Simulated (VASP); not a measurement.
# InAs (F-43m) in VASP: single point with PBE

Aim: the single point of InAs with PBE.

All numbers are computed with VASP 6.6.1; they aren't measurements. Logs are shortened: lines on timing, memory, paths and dates and some standing lists are left out, and cuts for length are marked.

**Measured values to compare with.**

From a printed reference work, data compilation, for a bulk crystal of InAs at 4.2 K: band gap 0.418 eV (direct).

The results are compared with them further down.

### 1 The structure

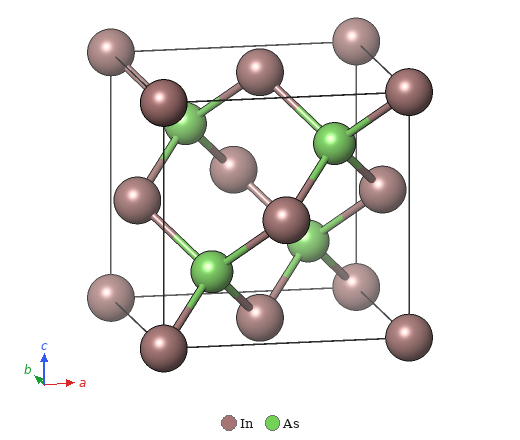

The structure, seen slightly off an axis (indium brown, arsenic green).

### 2 Single point, PBE

Contents of INCAR:

```
SYSTEM = InAs
  ALGO = Fast
  EDIFF = 1E-7
  ENCUT = 450
  GGA = PE
  ICORELEVEL = 1
  ISIF = 2
  ISMEAR = 1
  LASPH = .TRUE.
  LCHARG = .FALSE.
  LREAL = Auto
  LWAVE = .FALSE.
  NBANDS = 46
  NELM = 80
  PREC = Normal
  SIGMA = 0.1
```

Contents of KPOINTS:

```
k-points
0
G
  4 4 4
  0 0 0
```

Contents of POSCAR:

```
InAs
1.0
    0.0000000000     -6.1882640000      0.0000000000
    0.0000000000      0.0000000000     -6.1882640000
    6.1882640000      0.0000000000      0.0000000000
In As
4 4
Direct
    0.5000000000      0.5000000000      0.0000000000
    0.0000000000      0.5000000000      0.5000000000
    0.5000000000      0.0000000000      0.5000000000
    0.0000000000      0.0000000000      0.0000000000
    0.2500000000      0.2500000000      0.2500000000
    0.7500000000      0.2500000000      0.7500000000
    0.2500000000      0.7500000000      0.7500000000
    0.7500000000      0.7500000000      0.2500000000
```

Potentials or basis: VASP PAW PBE potentials, release 64 (In_d, As).

On the command line:

```
$ cat potpaw_PBE.64/In_d/POTCAR potpaw_PBE.64/As/POTCAR > POTCAR
$ mpirun -np 1 vasp_std > vasp.out
```

OUTCAR:

```text
SYSTEM = InAs
   EDIFF = 1E-7
   ENCUT = 450
   GGA = PE
   ISIF = 2
   ISMEAR = 1
   LASPH = .TRUE.
   LREAL = Auto
   NELM = 80
   PREC = Normal

 ion  position               nearest neighbor table
   1  0.500  0.500  0.000-   5 2.68   6 2.68   7 2.68   8 2.68
   2  0.000  0.500  0.500-   5 2.68   6 2.68   7 2.68   8 2.68
   3  0.500  0.000  0.500-   5 2.68   6 2.68   7 2.68   8 2.68
   4  0.000  0.000  0.000-   5 2.68   6 2.68   7 2.68   8 2.68
   5  0.250  0.250  0.250-   1 2.68   2 2.68   3 2.68   4 2.68
   6  0.750  0.250  0.750-   1 2.68   2 2.68   3 2.68   4 2.68
   7  0.250  0.750  0.750-   1 2.68   2 2.68   3 2.68   4 2.68
   8  0.750  0.750  0.250-   1 2.68   2 2.68   3 2.68   4 2.68

  LATTYP: Found a simple cubic cell.
 ALAT       =     6.1882640000

  Lattice vectors:

 A1 = (   0.0000000000,  -6.1882640000,   0.0000000000)
 A2 = (   0.0000000000,   0.0000000000,  -6.1882640000)
 A3 = (   6.1882640000,   0.0000000000,   0.0000000000)

Analysis of symmetry for initial positions (statically):
=====================================================================
 Subroutine PRICEL returns following result:

  LATTYP: Found a face centered cubic cell.
 ALAT       =     6.1882640000

  Lattice vectors:

 A1 = (   0.0000000000,  -3.0941320000,   3.0941320000)
 A2 = (   3.0941320000,  -3.0941320000,   0.0000000000)
 A3 = (   3.0941320000,   0.0000000000,   3.0941320000)

   4 primitive cells build up your supercell.

 Routine SETGRP: Setting up the symmetry group for a
 simple cubic supercell.

 Subroutine GETGRP returns: Found 24 space group operations
 (whereof 24 operations were pure point group operations)
 out of a pool of 48 trial point group operations.

The static configuration has the point symmetry T_d .

Analysis of symmetry for dynamics (positions and initial velocities):
=====================================================================
 Subroutine PRICEL returns following result:

  LATTYP: Found a face centered cubic cell.
 ALAT       =     6.1882640000

  Lattice vectors:

 A1 = (   0.0000000000,  -3.0941320000,   3.0941320000)
 A2 = (   3.0941320000,  -3.0941320000,   0.0000000000)
 A3 = (   3.0941320000,   0.0000000000,   3.0941320000)

   4 primitive cells build up your supercell.

 Routine SETGRP: Setting up the symmetry group for a
 simple cubic supercell.

 Subroutine GETGRP returns: Found 24 space group operations
 (whereof 24 operations were pure point group operations)
 out of a pool of 48 trial point group operations.

The dynamic configuration has the point symmetry T_d .

 Subroutine INISYM returns: Found 24 space group operations
 (whereof 24 operations are pure point group operations),
 and found     4 'primitive' translations

----------------------------------------------------------------------------------------

                                     Primitive cell

  volume of cell :      59.2443

  direct lattice vectors                    reciprocal lattice vectors
     0.000000000 -3.094132000  3.094132000    -0.161596209 -0.161596209  0.161596209
     3.094132000 -3.094132000  0.000000000     0.161596209 -0.161596209 -0.161596209
     3.094132000  0.000000000  3.094132000     0.161596209  0.161596209  0.161596209

  length of vectors
     4.375763438  4.375763438  4.375763438     0.279892844  0.279892844  0.279892844

  position of ions in fractional coordinates (direct lattice)
     0.000000000  1.000000000  0.000000000
     0.750000000  0.750000000  0.750000000

  ion indices of the primitive-cell ions
   primitive index   ion index
                 1           1
                 2           5

----------------------------------------------------------------------------------------

 KPOINTS: k-points

Automatic generation of k-mesh.
 Grid dimensions read from file:
 generate k-points for:    4    4    4

 Generating k-lattice:

  Cartesian coordinates                     Fractional coordinates (reciprocal lattice)
     0.000000000 -0.040399052  0.000000000     0.250000000  0.000000000  0.000000000
     0.000000000  0.000000000 -0.040399052     0.000000000  0.250000000  0.000000000
     0.040399052  0.000000000  0.000000000     0.000000000  0.000000000  0.250000000

  Length of vectors
     0.040399052  0.040399052  0.040399052

  Shift w.r.t. Gamma in fractional coordinates (k-lattice)
     0.000000000  0.000000000  0.000000000

 Subroutine IBZKPT returns following result:
 ===========================================

 Found     10 irreducible k-points:

 Following reciprocal coordinates:
            Coordinates               Weight
  0.000000  0.000000  0.000000      1.000000
  0.250000  0.000000  0.000000      6.000000
  0.500000  0.000000  0.000000      3.000000
  0.250000  0.250000  0.000000     12.000000
  0.500000  0.250000  0.000000     12.000000
  0.500000  0.500000  0.000000      3.000000
  0.250000  0.250000  0.250000      8.000000
  0.500000  0.250000  0.250000     12.000000
  0.500000  0.500000  0.250000      6.000000
  0.500000  0.500000  0.500000      1.000000
   k-points           NKPTS =     10   k-points in BZ     NKDIM =     10   number of bands    NBANDS=     46
   number of dos      NEDOS =    301   number of ions     NIONS =      8
   total plane-waves  NPLWV =  32768
   dimension x,y,z NGX =    32 NGY =   32 NGZ =   32
   dimension x,y,z NGXF=    64 NGYF=   64 NGZF=   64
   ions per type =               4   4
   NGX,Y,Z   is equivalent  to a cutoff of   8.60,  8.60,  8.60 a.u.
   NGXF,Y,Z  is equivalent  to a cutoff of  17.19, 17.19, 17.19 a.u.
 SYSTEM =  InAs
   PREC   = normal    normal or accurate (medium, high low for compatibility)
   ISTART =      0    job   : 0-new  1-cont  2-samecut
   ICHARG =      2    charge: 1-file 2-atom 10-const
   ISPIN  =      1    spin polarized calculation?
   LNONCOLLINEAR =      F non collinear calculations
   LSORBIT =      F    spin-orbit coupling
   LASPH  =      T    aspherical Exc in radial PAW
   ENCUT  =  450.0 eV  33.07 Ry    5.75 a.u.  10.70 10.70 10.70*2*pi/ulx,y,z
   NELM   =     80;   NELMIN=  2; NELMDL= -5     # of ELM steps
   EDIFF  = 0.1E-06   stopping-criterion for ELM
   LREAL  =      T    real-space projection
   EDIFFG = 0.1E-05   stopping-criterion for IOM
   NSW    =      0    number of steps for IOM
   IBRION =     -1    ionic relax: 0-MD 1-quasi-New 2-CG
   NFREE  =      0    steps in history (QN), initial steepest desc. (CG)
   ISIF   =      2    stress and relaxation
   ISYM   =      2    0-nonsym 1-usesym 2-fastsym
   POTIM  = 0.5000    time-step for ionic-motion
   TEBEG  =    0.0;   TEEND  =   0.0 temperature during run
   PSTRESS=    0.0 pullay stress
   NELECT =      72.0000    total number of electrons
   NUPDOWN=      -1.0000    fix difference up-down
   EMIN   =  10.00;   EMAX   =-10.00  energy-range for DOS
   EFERMI =   0.00;   METHOD = LEGACY
   ISMEAR =     1;   SIGMA  =   0.10  broadening in eV -4-tet -1-fermi 0-gaus
   EFERMI_NEDOS =   21; number of points for ismear=-14 and -15
   IALGO  =     68    algorithm
   IMIX   =      4    mixing-type and parameters
     AMIX     =   0.40;   BMIX     =  1.00
     AMIX_MAG =   1.60;   BMIX_MAG =  1.00
  volume/ion in A,a.u.               =      29.62       199.90
  Fermi-wavevector in a.u.,A,eV,Ry     =   1.100568  2.079772 16.480052  1.211250
  Thomas-Fermi vector in A             =   2.236981
   LORBIT       =      0    0 simple, 1 ext, 2 COOP (PROOUT), +10 PAW based schemes
   GGA     = PE    functional components
   LHFCALC =     F    Hartree Fock is set to
   AEXX    =    0.0000 exact exchange contribution
   IVDW    =     0    specifies the selected vdW correction
   LEPSILON=     F    determine dielectric tensor
   LRPA    =     F    only Hartree local field effects (RPA)
 non-spin polarized calculation
 RMM-DIIS sequential band-by-band and
 Methfessel and Paxton  Order N= 1 SIGMA  =   0.10
  energy-cutoff  :      450.00
  volume of cell :      236.98
 maximum number of plane-waves:      5216
   NGX = 21   NGY = 21   NGZ = 21

 number of electron      72.0000229 magnetization

 Free energy of the ion-electron system (eV)
  ---------------------------------------------------
  entropy T*S    EENTRO =        -0.00099494
  ext. energy  EPLUGINS =         0.00000000
  ---------------------------------------------------
  free energy    TOTEN  =       -30.86471692 eV

  energy without entropy =      -30.86372197  energy(sigma->0) =      -30.86438527

 the core state eigenenergies are
   1-  1s -27739.5114  2s  -4146.0257  2p  -3720.0067  3s   -779.9827  3p   -640.5371
       3d   -424.2052  4s   -111.3134  4p    -69.7923
   2-  1s -27739.5114  2s  -4146.0257  2p  -3720.0067  3s   -779.9827  3p   -640.5371
       3d   -424.2052  4s   -111.3134  4p    -69.7923
   3-  1s -27739.5114  2s  -4146.0257  2p  -3720.0067  3s   -779.9827  3p   -640.5371
       3d   -424.2052  4s   -111.3134  4p    -69.7923
   4-  1s -27739.5114  2s  -4146.0257  2p  -3720.0067  3s   -779.9827  3p   -640.5371
       3d   -424.2052  4s   -111.3134  4p    -69.7923
   5-  1s -11708.0695  2s  -1476.6270  2p  -1293.4574  3s   -180.5327  3p   -123.9097
       3d    -30.9258
   6-  1s -11708.0695  2s  -1476.6270  2p  -1293.4574  3s   -180.5327  3p   -123.9097
       3d    -30.9258
   7-  1s -11708.0695  2s  -1476.6270  2p  -1293.4574  3s   -180.5327  3p   -123.9097
       3d    -30.9258
   8-  1s -11708.0695  2s  -1476.6270  2p  -1293.4574  3s   -180.5327  3p   -123.9097
       3d    -30.9258

 E-fermi :   3.8538     XC(G=0):  -8.7919

 val. band max:        3.8345906951   @ k =   0.0000   0.0000   0.0000
 cond. band min:       4.6440469337   @ k =   0.5000   0.5000   0.5000
 fundamental gap:      0.8094562386
 Fermi energy:         3.8537694802

 k-point     1 :       0.0000    0.0000    0.0000
  band No.  band energies     occupation
      1     -10.5734      2.00000
      2     -10.5734      2.00000
      3     -10.5734      2.00000
      4     -10.4321      2.00000
      5     -10.4321      2.00000
      6     -10.4321      2.00000
[... 38 lines left out ...]
     45       7.7063      0.00000
     46       7.7063      0.00000

 k-point     2 :       0.2500    0.0000    0.0000
  band No.  band energies     occupation
      1     -10.5643      2.00000
      2     -10.5643      2.00000
      3     -10.5554      2.00000
      4     -10.4563      2.00000
      5     -10.4231      2.00000
      6     -10.4231      2.00000
[... 38 lines left out ...]
     45       8.3989      0.00000
     46       8.3989      0.00000

 k-point     3 :       0.5000    0.0000    0.0000
  band No.  band energies     occupation
      1     -10.5540      2.00000
      2     -10.5540      2.00000
      3     -10.5088      2.00000
      4     -10.5088      2.00000
      5     -10.4011      2.00000
      6     -10.4011      2.00000
[... 38 lines left out ...]
     45       8.6419      0.00000
     46       8.6419      0.00000

 k-point     4 :       0.2500    0.2500    0.0000
  band No.  band energies     occupation
      1     -10.5562      2.00000
      2     -10.5489      2.00000
      3     -10.5489      2.00000
      4     -10.4686      2.00000
      5     -10.4225      2.00000
      6     -10.4179      2.00000
[... 234 lines left out ...]
     45       9.1542      0.00000
     46       9.2048      0.00000

 k-point     9 :       0.5000    0.5000    0.2500
  band No.  band energies     occupation
      1     -10.5236      2.00000
      2     -10.5236      2.00000
      3     -10.5236      2.00000
      4     -10.5236      2.00000
      5     -10.4050      2.00000
      6     -10.4050      2.00000
[... 38 lines left out ...]
     45       8.7655      0.00000
     46       8.7655      0.00000

 k-point    10 :       0.5000    0.5000    0.5000
  band No.  band energies     occupation
      1     -10.5244      2.00000
      2     -10.5244      2.00000
      3     -10.5244      2.00000
      4     -10.5244      2.00000
      5     -10.4074      2.00000
      6     -10.4074      2.00000
[... 38 lines left out ...]
     45       8.4660      0.00000
     46       8.4660      0.00000

------------------------ aborting loop because EDIFF is reached ----------------------------------------

  FORCE on cell =-STRESS in cart. coord.  units (eV):
  Direction    XX          YY          ZZ          XY          YZ          ZX
  --------------------------------------------------------------------------------------
  -------------------------------------------------------------------------------------
  Total        0.3122551      0.3122551      0.3122551     -0.0000000      0.0000000     -0.0000000
  in kB        2.1111234      2.1111234      2.1111234     -0.0000000      0.0000000     -0.0000000
  external PRESSURE =       2.1111234 kB  Pullay stress =       0.0000000 kB

 VOLUME and BASIS-vectors are now :
 -----------------------------------------------------------------------------
  energy-cutoff  :      450.00
  volume of cell :      236.98
      direct lattice vectors                 reciprocal lattice vectors
     0.000000000 -6.188264000  0.000000000     0.000000000 -0.161596209  0.000000000
     0.000000000  0.000000000 -6.188264000     0.000000000  0.000000000 -0.161596209
     6.188264000  0.000000000  0.000000000     0.161596209  0.000000000  0.000000000

 POSITION                                       TOTAL-FORCE (eV/Angst)
 -----------------------------------------------------------------------------------
      0.00000     -3.09413     -3.09413        -0.000000      0.000000      0.000000
      3.09413      0.00000     -3.09413        -0.000000      0.000000      0.000000
      3.09413     -3.09413      0.00000         0.000000      0.000000     -0.000000
      0.00000      0.00000      0.00000        -0.000000      0.000000     -0.000000
      1.54707     -1.54707     -1.54707         0.000000     -0.000000      0.000000
      4.64120     -4.64120     -1.54707         0.000000     -0.000000     -0.000000
      4.64120     -1.54707     -4.64120         0.000000     -0.000000     -0.000000
      1.54707     -4.64120     -4.64120         0.000000     -0.000000      0.000000
 -----------------------------------------------------------------------------------
    total drift:                               -0.000000     -0.000000      0.000000

  FREE ENERGIE OF THE ION-ELECTRON SYSTEM (eV)
  ---------------------------------------------------
  free  energy   TOTEN  =       -30.8647169184 eV

  energy  without entropy=      -30.8637219745  energy(sigma->0) =      -30.86438527
```

It took 45 s on 1 thread of AMD EPYC 7R13 (Zen 3), shared host; peak memory 0.18 GiB.

What came out:

| Property | Result |
| --- | --- |
| Free energy | -30.8647 eV |
| Pressure | 0.2 GPa |
| Band gap on the k mesh | none (metal or under the smearing width) |

Core levels (eV, on the scale of the bands):
```csv
atom,levels
1 In,"1s -27739.5, 2s -4146.0, 2p -3720.0, 3s -780.0, 3p -640.5, 3d -424.2, 4s -111.3, 4p -69.8"
2 In,"1s -27739.5, 2s -4146.0, 2p -3720.0, 3s -780.0, 3p -640.5, 3d -424.2, 4s -111.3, 4p -69.8"
3 In,"1s -27739.5, 2s -4146.0, 2p -3720.0, 3s -780.0, 3p -640.5, 3d -424.2, 4s -111.3, 4p -69.8"
4 In,"1s -27739.5, 2s -4146.0, 2p -3720.0, 3s -780.0, 3p -640.5, 3d -424.2, 4s -111.3, 4p -69.8"
5 As,"1s -11708.1, 2s -1476.6, 2p -1293.5, 3s -180.5, 3p -123.9, 3d -30.9"
6 As,"1s -11708.1, 2s -1476.6, 2p -1293.5, 3s -180.5, 3p -123.9, 3d -30.9"
```

### 3 How close it comes

Step 2. A measured gap of InAs is 0.418 eV (direct; 4.2 K; a printed reference work, data compilation); the calculated 0.00 eV misses it by -0.42 eV. Spin-orbit coupling on As, In is left out. The value is that of PBE on a finite k mesh, which can miss the band edges, without temperature or zero-point motion. Semilocal functionals fall short of measured gaps as a rule.

The «fundamental gap» in VASP's log is the distance between the sampled levels on either side of the Fermi energy, which even a metal has on a finite mesh.

Checking the settings:

There is a warning in the output of the VASP run above:

```
You have a (more or less) 'small supercell' and for smaller cells
it is recommended to use the reciprocal-space projection scheme!
The real-space optimization is not efficient for small cells and it
is also less accurate ...
Therefore, set LREAL=.FALSE. in the INCAR file.
```

LREAL = Auto evaluates the projectors on a real-space grid. That approximation is meant to save time in large cells, and LREAL = .FALSE. avoids its error.

So the calculation was run again with this line in the INCAR, and nothing else changed:

```
LREAL = .FALSE.
```

The warning no longer appears.

|  | first run | second run |
| --- | --- | --- |
| energy per atom, σ → 0 (eV) | -3.8580 | -3.8583 |
| pressure (GPa) | 0.21 | 0.05 |

Here the changes are small in absolute terms, which could only be known by checking.

Both runs used VASP 6.6.1, the later one in a build with local bug fixes. The second took 46 s on one core of an Intel Xeon 6975P-C, on a shared host.
